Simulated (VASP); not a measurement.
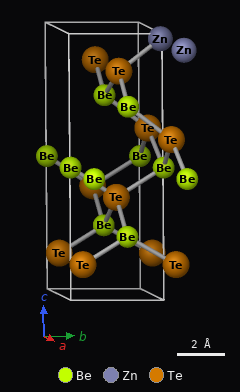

This is the input geometry for a relaxation of crystalline Be3ZnTe4 (a generated structure, set up in P1). The picture is a ball-and-stick view of the cell of the calculation, reduced to other axes, repeated 2 × 1 × 1 with one cell outlined, seen slightly off an axis. Lengths and directions refer to the drawn axes.

The run lets cell and atoms move.

Computed with Kohn-Sham DFT of a periodic cell, PBE, VASP PAW PBE potentials, recommended in VASP.

The input:
```
SYSTEM = Be3ZnTe4
ALGO     = Fast           ! electronic algorithm
EDIFF    = 1E-5           ! SCF threshold, eV
EDIFFG   = -0.03          ! ionic threshold
ENCUT    = 520            ! plane-wave cutoff, eV
GGA      = PE             ! functional
IBRION   = 2              ! ionic algorithm
ISIF     = 3              ! what is computed and relaxed
ISMEAR   = 0              ! smearing method
ISYM     = 0            
LASPH    = .True.         ! aspherical terms in the spheres
LCHARG   = .False.        ! write CHGCAR
LREAL    = Auto         
LWAVE    = .False.        ! write WAVECAR
NELM     = 80             ! most SCF steps
NSW      = 110            ! ionic steps
PREC     = Normal         ! precision mode
SIGMA    = 0.05           ! smearing width, eV
```

Command:
```bash
cat potpaw_PBE.64/Be/POTCAR potpaw_PBE.64/Zn/POTCAR potpaw_PBE.64/Te/POTCAR > POTCAR
mpirun -np 1 vasp_std > vasp.out
```

The structure:
```
CELL_PARAMETERS angstrom
4.13444 -0.02479 -0.06555
-0.02479 4.06946 -0.06433
-0.18682 -0.18336 11.47587
ATOMIC_POSITIONS crystal
Be 0.51104 0.51073 0.74109
Be 0.49844 0.48509 0.25196
Be 0.99305 0.99581 0.50228
Zn 0.01165 0.01933 0.02016
Te 0.00489 0.45526 0.84299
Te 0.48332 0.92670 0.13796
Te 0.50670 0.98399 0.61334
Te 0.04354 0.45732 0.37420
```

Question: Where does the relaxation end?

Answer: The Zn atom moves most relative to the cell: 0.30 Å along [3 0 2]. Largest moves by element: Zn 0.30 Å, Te 0.23 Å, Be 0.13 Å. The drawn cell changes as follows: a 4.070 → 4.105 Å (+0.9 %), b 4.135 → 4.106 Å (−0.7 %), c 11.479 → 11.583 Å (+0.9 %), α 91.8° → 90.1°, β 91.8° → 90.0°, γ 90.7° → 90.0°; the volume changes by +1.2 %. Among the contacts that change: Te–Zn 3.018 → 2.635 Å, Te–Zn 2.378 → 2.632 Å, Be–Te 2.257 → 2.470 Å, Be–Te 2.622 → 2.482 Å. Bond angles that change, for instance: Be–Te–Zn 97.1° → 109.9°, Zn–Te–Zn 89.8° → 102.4°, Te–Zn–Te 89.8° → 102.4°. The space group stays P1 (No. 1). Over 19 geometry steps the energy falls by 125 meV per atom. The largest force component goes from 2.1 to 0.029 eV/Å. The pressure goes from 1.81 to 0.02 GPa.

The end point in the same view:

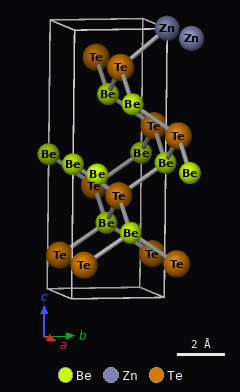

Time and hardware: the PBE cell relaxation behind this (8 atoms in its input) took 7.1 min of wall time on one MPI rank of Intel Xeon Platinum 8488C (Sapphire Rapids). The host was shared, so the time is rough.

Follow-up:

There is a warning in the output of the VASP run above:

```
You have a (more or less) 'small supercell' and for smaller cells
it is recommended to use the reciprocal-space projection scheme!
The real-space optimization is not efficient for small cells and it
is also less accurate ...
Therefore, set LREAL=.FALSE. in the INCAR file.
```

LREAL = Auto evaluates the projectors on a real-space grid. That approximation is meant to save time in large cells, and LREAL = .FALSE. avoids its error.

So the calculation was run again with this line in the INCAR, all else as before:

```
LREAL = .FALSE.
```

The warning no longer appears.

|  | first run | second run |
| --- | --- | --- |
| relaxed length of the first cell vector (Å) | 4.106 | 4.107 |
| relaxed length of the second cell vector (Å) | 4.105 | 4.109 |
| relaxed length of the third cell vector (Å) | 11.583 | 11.591 |

Here the values hardly move, which could only be known by checking. The table's cell vectors are those of the input file, which needn't be the axes named or drawn above.

Both runs used VASP 6.6.1, the later one in a build with local bug fixes. The second took 295 s on one core of an Intel Xeon 6975P-C, on a shared host.
